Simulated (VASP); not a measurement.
Optical-spectrum calculation of Cd (part 2 of 3)

The same run, continued: Cd (P-1, 1 atom in the cell); Kohn-Sham DFT of a periodic cell, TPSS with D3, VASP PAW PBE potentials, recommended, no spin polarisation (VASP 6.6.1); cutoff 520 eV, 10×10×10 k-mesh, methfessel-paxton of 0.1 eV. The structure derives from a Materials Project entry. It belongs to a series of runs on one base structure; here: cell strained at random at fixed volume.

Geometry of the input (Å; fractional positions):
```
-1.8219  1.8458  1.7343
1.7851  -1.8298  1.6815
1.8286  1.8365  -1.7183
Cd 0.0000  0.0000  0.0000
```

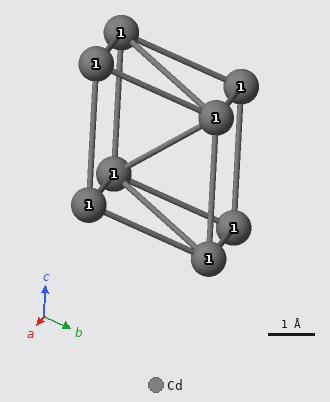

**Figure 1.** The input geometry (ball-and-stick view of the cell of the calculation, seen slightly off an axis; atoms are numbered from 1 in the order of the input).

Parts of OUTCAR, continued:
```
 -----------------------------------------------------------------------------
  energy-cutoff  :      520.00
  volume of cell :       22.72
      direct lattice vectors                 reciprocal lattice vectors
    -1.821886000  1.845843000  1.734301000     0.002464887  0.270291082  0.291515625
     1.785111000 -1.829798000  1.681481000     0.279737647 -0.001798377  0.295778890
     1.828594000  1.836506000 -1.718256000     0.276238461  0.271055162  0.001700808

 POSITION                                       TOTAL-FORCE (eV/Angst)
 -----------------------------------------------------------------------------------
      0.00000      0.00000      0.00000         0.000000      0.000000      0.000000
 -----------------------------------------------------------------------------------
    total drift:                               -0.000000      0.000000     -0.000000

  FREE ENERGIE OF THE ION-ELECTRON SYSTEM (eV)
  ---------------------------------------------------
  free  energy   TOTEN  =        -9.4227798776 eV

  energy  without entropy=       -9.4229961776  energy(sigma->0) =       -9.42285198

 electrical conductivity sigma (Mega S m-1) (frequency dependency in vasprun.xml)
  --------------------------------------------------------------------------------------
       0.173      -0.038       0.046
      -0.038       0.176      -0.010
       0.046      -0.010       0.080

  frequency dependent IMAGINARY DIELECTRIC FUNCTION (independent particle, no local field effects) density-density
     E(ev)      X         Y         Z        XY        YZ        ZX
  --------------------------------------------------------------------------------------------------------------
     0.00000     0.00000     0.00000     0.00000    -0.00000    -0.00000    -0.00000
     0.81157    72.46227     0.32728   106.81729    -3.52999    -2.73448    75.35650
     1.62315     0.12507     0.61168     0.21679     0.09756    -0.14368     0.04845
     2.43472     3.01363     2.06689     1.29741     0.98094     0.12711     0.71051
     3.24629     0.77173     0.51703     2.36004    -0.06782    -0.24997     0.92998
     4.05787     0.01331     0.06128     0.09445     0.00264     0.02050     0.00913
     4.86944     0.31521     0.12337     0.19951     0.04140     0.02808     0.14159
     5.68102     0.15778     0.22215     0.23812    -0.05711     0.03986    -0.05328
     6.49259     0.04178     0.05972     0.01352     0.01547     0.00316     0.00530
     7.30416     0.12106     0.07987     0.11279     0.02560    -0.01155     0.05960
     8.11574     0.10217     0.10361     0.06798     0.01928     0.01581    -0.02783
     8.92731     0.36708     0.68833     0.77162     0.02897    -0.01918     0.11471
     9.73888     1.30139     1.43365     1.40129    -0.05793    -0.10696     0.13628
    10.55046     1.27786     1.46609     0.98445    -0.05853    -0.00495     0.22368
    11.36203     0.85003     0.64376     1.32602    -0.05341    -0.01265     0.06403
    12.17360     1.09877     0.98066     0.83948    -0.03743    -0.15394    -0.01659
    12.98518     0.73152     0.69682     0.78372    -0.06922     0.09812    -0.12411
    13.79675     0.59637     0.68849     0.67898    -0.07734    -0.00092    -0.25084
    14.60832     0.80229     1.02892     0.63753     0.08526    -0.06308     0.06713
    15.41990     0.67503     0.55478     0.73125     0.02730    -0.13432    -0.03748
    16.23147     0.56012     0.35546     0.47871     0.01216     0.02754    -0.10661
    17.04305     0.41595     0.38624     0.49761     0.06843    -0.01270    -0.04991
    17.85462     0.75932     0.88825     0.94337    -0.07965    -0.03486     0.03070
    18.66619     0.99225     0.89181     0.65311     0.02831     0.04188    -0.10027
    19.47777     0.53789     0.69993     0.68604    -0.03676     0.04565    -0.01333
    20.28934     0.53899     0.53165     0.41959    -0.11212    -0.00860     0.02343
    21.10091     0.25232     0.23520     0.30503     0.01462    -0.01671    -0.03542
    21.91249     0.46007     0.39826     0.40272     0.08542     0.03764     0.04267
    22.72406     0.34792     0.33883     0.43524    -0.00893    -0.02742     0.00618
    23.53563     0.48613     0.40681     0.49003     0.03840     0.03372    -0.02965
    24.34721     0.69493     0.57328     0.66713     0.01693     0.00366    -0.04369
    25.15878     0.48065     0.46934     0.55315    -0.01198    -0.02342     0.07588
    25.97035     0.59861     0.58486     0.55553     0.05551     0.03548    -0.00842
    26.78193     0.49792     0.49121     0.54107    -0.05737    -0.03840     0.02114
    27.59350     0.50547     0.41050     0.41879     0.00683    -0.02565     0.01808
    28.40508     0.43667     0.46814     0.45183     0.03092    -0.00853     0.01582
    29.21665     0.50143     0.47107     0.56160    -0.00422     0.05141     0.01641
    30.02822     0.39967     0.48388     0.33455     0.05269    -0.00018     0.01467
    30.83980     0.47796     0.55359     0.48991    -0.01629     0.00957    -0.01887
    31.65137     0.52008     0.55779     0.60336     0.02683    -0.01946    -0.00839
    32.46294     0.40195     0.47331     0.42260    -0.01827    -0.03181     0.01857
    33.27452     0.44249     0.46181     0.35622     0.00636     0.01203     0.01087
    34.08609     0.44306     0.42090     0.37690    -0.01000    -0.00982     0.00491
    34.89766     0.35691     0.32687     0.30949     0.01891     0.02198     0.00238
    35.70924     0.39561     0.33387     0.44641    -0.00288    -0.01356     0.03952
    36.52081     0.37580     0.34288     0.33839     0.00483    -0.02733     0.00802
    37.33239     0.39033     0.38615     0.32761    -0.01688     0.00457     0.01162
    38.14396     0.44168     0.46339     0.38522    -0.02630    -0.01857    -0.00623
    38.95553     0.45226     0.39720     0.34406     0.02231     0.00950    -0.00044
    39.76711     0.35662     0.31039     0.46877    -0.04809     0.00451     0.03109
    40.57868     0.45149     0.48308     0.54602    -0.00279    -0.03446     0.04117
    41.39025     0.45029     0.28822     0.44236     0.01276    -0.02738     0.00641
    42.20183     0.29625     0.33562     0.28572    -0.01719     0.01376     0.02947
    43.01340     0.27921     0.33082     0.36985    -0.00470     0.00588     0.01096
    43.82497     0.35471     0.34537     0.34488    -0.00252    -0.04344     0.00137
    44.63655     0.30438     0.37516     0.34658     0.00750    -0.00100     0.00149
    45.44812     0.29941     0.24925     0.24864    -0.01250     0.00959     0.01034
    46.25969     0.34762     0.36844     0.30809    -0.00289     0.00103    -0.01927
    47.07127     0.29514     0.35415     0.28242     0.01879    -0.01763     0.00065
    47.88284     0.32304     0.32144     0.25190    -0.03032     0.01138    -0.01097
    48.69442     0.28933     0.25653     0.24173     0.00741     0.00849    -0.00066
    49.50599     0.32250     0.29107     0.33399     0.02519     0.00535     0.00636
    50.31756     0.29048     0.29980     0.31746    -0.02052     0.00228    -0.02092
    51.12914     0.35843     0.35677     0.37690    -0.00174     0.02953     0.01546
    51.94071     0.32026     0.35206     0.37166     0.01118     0.02747    -0.00661
    52.75228     0.32075     0.38241     0.44035    -0.01798    -0.01748     0.05735
    53.56386     0.27047     0.34472     0.34371    -0.03738    -0.02240    -0.00567
    54.37543     0.35709     0.36457     0.34806    -0.01895     0.01954     0.00295
    55.18700     0.48050     0.36304     0.38484     0.06546     0.01771     0.00363
    55.99858     0.32889     0.29664     0.35063    -0.02394     0.03431    -0.01987
    56.81015     0.48734     0.45328     0.40721    -0.05691    -0.00985     0.03035
    57.62173     0.38206     0.46893     0.35518     0.01659     0.00299     0.02426
    58.43330     0.41714     0.43590     0.41688    -0.00356    -0.06081     0.00006
    59.24487     0.67318     0.51637     0.67843    -0.04047    -0.03385     0.05198
    60.05645     0.79890     0.77462     0.75027    -0.06448     0.03174    -0.04119
    60.86802     0.41224     0.43882     0.38078     0.06101     0.01677    -0.04202
    61.67959     0.13003     0.12123     0.06712    -0.02086    -0.00674     0.00992
    62.49117     0.03429     0.05792     0.01660     0.00507     0.00475    -0.00705
    63.30274     0.00095     0.00017     0.00084    -0.00004    -0.00049    -0.00054
    64.11431     0.00262     0.00279     0.00016     0.00156    -0.00031    -0.00069
    64.92589    -0.00000    -0.00000    -0.00000     0.00000     0.00000    -0.00000
    65.73746    -0.00001    -0.00001    -0.00000     0.00000     0.00000    -0.00000
    66.54903     0.00015     0.00027     0.00005     0.00002     0.00011     0.00003
    67.36061    -0.00014    -0.00013    -0.00000     0.00014     0.00002    -0.00002
    68.17218     0.00000     0.00000     0.00000     0.00000     0.00000    -0.00000
    68.98376     0.00000     0.00000     0.00000     0.00000     0.00000    -0.00000
    69.79533     0.00000     0.00000     0.00000     0.00000     0.00000    -0.00000
    70.60690     0.00000     0.00000     0.00000     0.00000     0.00000    -0.00000
    71.41848     0.00000     0.00000     0.00000     0.00000     0.00000    -0.00000
    72.23005     0.00000     0.00000     0.00000     0.00000     0.00000    -0.00000
    73.04162     0.00000     0.00000     0.00000     0.00000     0.00000    -0.00000
    73.85320     0.00000     0.00000     0.00000     0.00000     0.00000    -0.00000
    74.66477     0.00000     0.00000     0.00000     0.00000     0.00000    -0.00000
    75.47634     0.00000     0.00000     0.00000     0.00000     0.00000    -0.00000
    76.28792     0.00000     0.00000     0.00000     0.00000     0.00000    -0.00000
    77.09949     0.00000     0.00000     0.00000     0.00000     0.00000    -0.00000
    77.91106     0.00000     0.00000     0.00000     0.00000     0.00000    -0.00000
    78.72264     0.00000     0.00000     0.00000     0.00000     0.00000    -0.00000
    79.53421     0.00000     0.00000     0.00000     0.00000     0.00000    -0.00000
    80.34579     0.00000     0.00000     0.00000     0.00000     0.00000    -0.00000

  frequency dependent      REAL DIELECTRIC FUNCTION (independent particle, no local field effects) density-density
     E(ev)        X           Y           Z          XY          YZ          ZX
  --------------------------------------------------------------------------------------------------------------
     0.00000   -55.72203   -59.72078    26.99570    72.28073    -1.38641     5.69530
     0.81157   -13.30217     2.47812   -10.41810    -3.07778    -0.78267    -6.44543
     1.62315    -1.05980     1.90668    -4.64497    -0.45607     0.38332    -3.52093
     2.43472     1.06327     2.16092     0.03254    -0.24099     0.32959    -1.20448
     3.24629    -0.04835     0.53142    -0.68931    -0.16027    -0.02606    -0.59862
     4.05787     0.99305     1.33875     0.38075    -0.09381     0.04801    -0.49528
     4.86944     1.27090     1.70378     0.97397    -0.02968     0.03625    -0.46124
     5.68102     1.30710     1.51671     1.17299    -0.06120    -0.02465    -0.21130
     6.49259     1.55227     1.68625     1.36259    -0.03273     0.02135    -0.16741
     7.30416     1.81514     1.95163     1.68757    -0.01666     0.01651    -0.15978
     8.11574     2.04086     2.14369     1.96031    -0.02058     0.00154    -0.10768
     8.92731     2.10151     2.22518     1.86466    -0.00474     0.04201    -0.09651
     9.73888     2.02534     2.06395     1.98049     0.03131     0.04221    -0.21242
    10.55046     1.88010     1.64487     1.52308    -0.06052     0.00314    -0.05209
    11.36203     1.73399     1.61375     1.36726    -0.01913    -0.01231    -0.05075
    12.17360     1.65972     1.89739     1.58934    -0.04683    -0.00415    -0.01162
    12.98518     1.29581     1.38849     1.12766     0.01103    -0.00101    -0.00476
    13.79675     1.17394     1.18438     1.22122    -0.06327    -0.01976    -0.00621
    14.60832     1.47835     1.57876     1.36375    -0.03857    -0.02680    -0.01691
    15.41990     1.30987     1.37715     1.44677    -0.01370    -0.00896     0.00726
    16.23147     1.25774     1.23188     1.18916     0.01753    -0.04692    -0.00355
    17.04305     1.43961     1.36553     1.60852     0.00945    -0.01726    -0.05832
    17.85462     1.20863     1.27790     1.20104     0.03407     0.07258    -0.04505
    18.66619     1.08836     1.15026     0.86444     0.04904    -0.03905    -0.04575
    19.47777     0.97772     0.95300     0.90773    -0.00049     0.02677    -0.02214
    20.28934     0.87970     0.89741     0.89000     0.00577     0.01415    -0.04680
    21.10091     0.98563     0.92140     1.02097    -0.01557    -0.02664     0.00709
    21.91249     1.16995     1.20371     1.19596     0.00272    -0.00247    -0.02522
    22.72406     1.14700     1.16514     1.23617    -0.01171    -0.00275    -0.00176
    23.53563     1.26875     1.20921     1.29982    -0.00554     0.02830     0.02508
    24.34721     1.25556     1.14957     1.20767     0.01183    -0.01839    -0.04811
    25.15878     1.11083     1.13600     1.01959     0.01596     0.00224    -0.01759
    25.97035     1.11898     1.08632     1.05019    -0.01121     0.01130    -0.01551
    26.78193     1.05420     1.09813     1.02435    -0.01934    -0.01329     0.01996
    27.59350     1.03643     1.05910     1.07707    -0.00854     0.01542    -0.01276
    28.40508     1.17662     1.11578     1.10566     0.01307     0.01706    -0.02177
    29.21665     0.96221     1.07539     1.06607    -0.02431     0.00621     0.01482
    30.02822     1.04451     1.01228     1.01296     0.00326     0.00738    -0.00932
    30.83980     1.01283     1.01619     1.04127     0.03339     0.01432    -0.05045
    31.65137     0.91229     0.99244     0.88672     0.01409    -0.00260    -0.01606
    32.46294     1.03351     0.99450     0.91530     0.00981    -0.00645     0.01656
    33.27452     0.95009     0.92798     0.95114     0.01061     0.01325    -0.00736
    34.08609     0.96735     0.92292     0.93821    -0.01983     0.01582    -0.00515
    34.89766     0.94184     0.98679     0.96949    -0.00907     0.00496    -0.02402
    35.70924     1.00113     0.98767     0.97602    -0.00280     0.02077    -0.01174
    36.52081     0.96416     1.00299     0.99622    -0.00762     0.00238     0.00683
    37.33239     1.03724     1.01407     1.03757    -0.00469     0.01405     0.00718
    38.14396     0.99004     1.03962     1.00388     0.00495     0.01895    -0.02652
    38.95553     0.98851     0.93122     1.00985     0.01385     0.01934     0.01493
    39.76711     0.92823     0.96583     1.06608    -0.00367    -0.00964    -0.01416
    40.57868     1.00923     0.92171     0.94156     0.01086     0.01287    -0.02144
    41.39025     0.85282     0.89800     0.83925    -0.03136    -0.00159    -0.00252
    42.20183     0.91500     0.86601     0.83134    -0.00977    -0.00656     0.00790
    43.01340     0.93055     0.97234     0.92352    -0.00812    -0.01176    -0.00193
    43.82497     0.89535     0.94515     0.84961     0.00891     0.00234    -0.04322
    44.63655     0.90522     0.93733     0.87273    -0.04013    -0.00370    -0.03395
    45.44812     0.90005     0.90755     0.89556    -0.00532    -0.00754     0.00249
    46.25969     0.91622     0.95595     0.85675     0.01694    -0.01495     0.01481
    47.07127     0.88690     0.90496     0.90857    -0.02114    -0.00763    -0.00292
    47.88284     0.89957     0.86436     0.95036    -0.00890    -0.00505    -0.01560
    48.69442     0.95038     0.94561     0.96245     0.00562    -0.00574     0.01104
    49.50599     0.95189     0.92704     0.98850    -0.00477     0.00338     0.00937
    50.31756     0.93331     0.92726     0.97080    -0.00108    -0.01155     0.01918
    51.12914     0.91171     0.92821     0.94016     0.00908    -0.00824     0.02744
    51.94071     0.88019     0.93587     0.93512    -0.00702     0.00225    -0.01568
    52.75228     0.85654     0.88809     0.80195     0.00491    -0.00778     0.01630
    53.56386     0.91677     0.88961     0.82812    -0.01300    -0.00405    -0.02014
    54.37543     0.98594     0.97626     0.87306    -0.00604     0.01186    -0.02911
    55.18700     0.86172     0.86637     0.87422    -0.00249    -0.00943     0.00287
    55.99858     0.90339     0.91595     0.86764     0.00476    -0.01194    -0.00737
    56.81015     0.94519     0.96665     0.89888    -0.03560     0.00083     0.01902
    57.62173     0.89991     0.89454     0.90523    -0.01197     0.00000     0.00474
    58.43330     0.84646     0.86105     0.89822     0.00065     0.00815     0.00973
    59.24487     0.85448     0.82203     0.82108    -0.00329     0.02719     0.02269
    60.05645     0.41011     0.43855     0.39364    -0.00825     0.05890    -0.06618
    60.86802     0.23174     0.19423     0.21671     0.00449    -0.01064     0.00670
    61.67959     0.32604     0.33898     0.36293    -0.00286    -0.00551     0.01527
    62.49117     0.48433     0.49455     0.50490     0.00211    -0.00163     0.00448
    63.30274     0.57055     0.57340     0.58927     0.00114    -0.00100    -0.00004
    64.11431     0.63184     0.63282     0.64243     0.00134     0.00090    -0.00066
    64.92589     0.67212     0.67310     0.68029     0.00004     0.00013    -0.00099
    65.73746     0.70244     0.70454     0.70823     0.00020     0.00018    -0.00071
    66.54903     0.72580     0.72624     0.73099    -0.00065    -0.00019    -0.00127
    67.36061     0.74471     0.74596     0.74998     0.00069     0.00024    -0.00125
    68.17218     0.76206     0.76327     0.76594     0.00010     0.00022    -0.00123
    68.98376     0.77642     0.77762     0.77972     0.00003     0.00023    -0.00125
    69.79533     0.78894     0.79010     0.79178     0.00000     0.00023    -0.00126
    70.60690     0.79999     0.80113     0.80248    -0.00002     0.00023    -0.00126
    71.41848     0.80987     0.81098     0.81207    -0.00003     0.00023    -0.00125
    72.23005     0.81876     0.81985     0.82071    -0.00005     0.00023    -0.00125
    73.04162     0.82683     0.82789     0.82858    -0.00005     0.00023    -0.00124
    73.85320     0.83420     0.83523     0.83577    -0.00006     0.00022    -0.00122
    74.66477     0.84096     0.84197     0.84237    -0.00007     0.00022    -0.00121
    75.47634     0.84720     0.84818     0.84847    -0.00007     0.00021    -0.00119
    76.28792     0.85297     0.85393     0.85413    -0.00008     0.00021    -0.00118
    77.09949     0.85834     0.85927     0.85939    -0.00008     0.00021    -0.00116
    77.91106     0.86334     0.86425     0.86430    -0.00009     0.00020    -0.00114
    78.72264     0.86802     0.86891     0.86889    -0.00009     0.00020    -0.00112
    79.53421     0.87240     0.87328     0.87320    -0.00009     0.00019    -0.00111
    80.34579     0.87652     0.87738     0.87726    -0.00009     0.00019    -0.00109
```

(Continued in part 3 of 3.)

The VASP run behind this took 7.2 min on one MPI rank of Intel Xeon 6975P-C (Granite Rapids). Command: `mpirun -np 1 vasp_std > vasp.out`. The host was shared, so the time is rough.

Checking the settings:

The output of the VASP run above holds a warning:

```
You are using a small complex shift. This can yield unreliable
results when the Kramers-Kronig relation is used for systems with
spin-orbit interactions.
Please increase CSHIFT in the INCAR file.
```

CSHIFT = 0.05 is the broadening in the Kramers–Kronig transform that gives the real part of the dielectric function. A very small value can make that transform unreliable, so it is worth a check.

So the calculation was run again with this line in the INCAR, all else as before:

```
CSHIFT = 0.1
```

The warning no longer appears.

|  | first run | second run |
| --- | --- | --- |
| real part of the dielectric function at zero frequency, mean of the diagonal | -29.48 | -8.89 |

With the change the real part at zero frequency rises by 20.59 (70 %). So the real part above depends on the broadening, and shouldn't be read too closely.

Both runs used VASP 6.6.1, the later one in a build with local bug fixes that don't change this comparison. The second took 9.0 min on one core of an Intel Xeon 6975P-C, on a shared host.
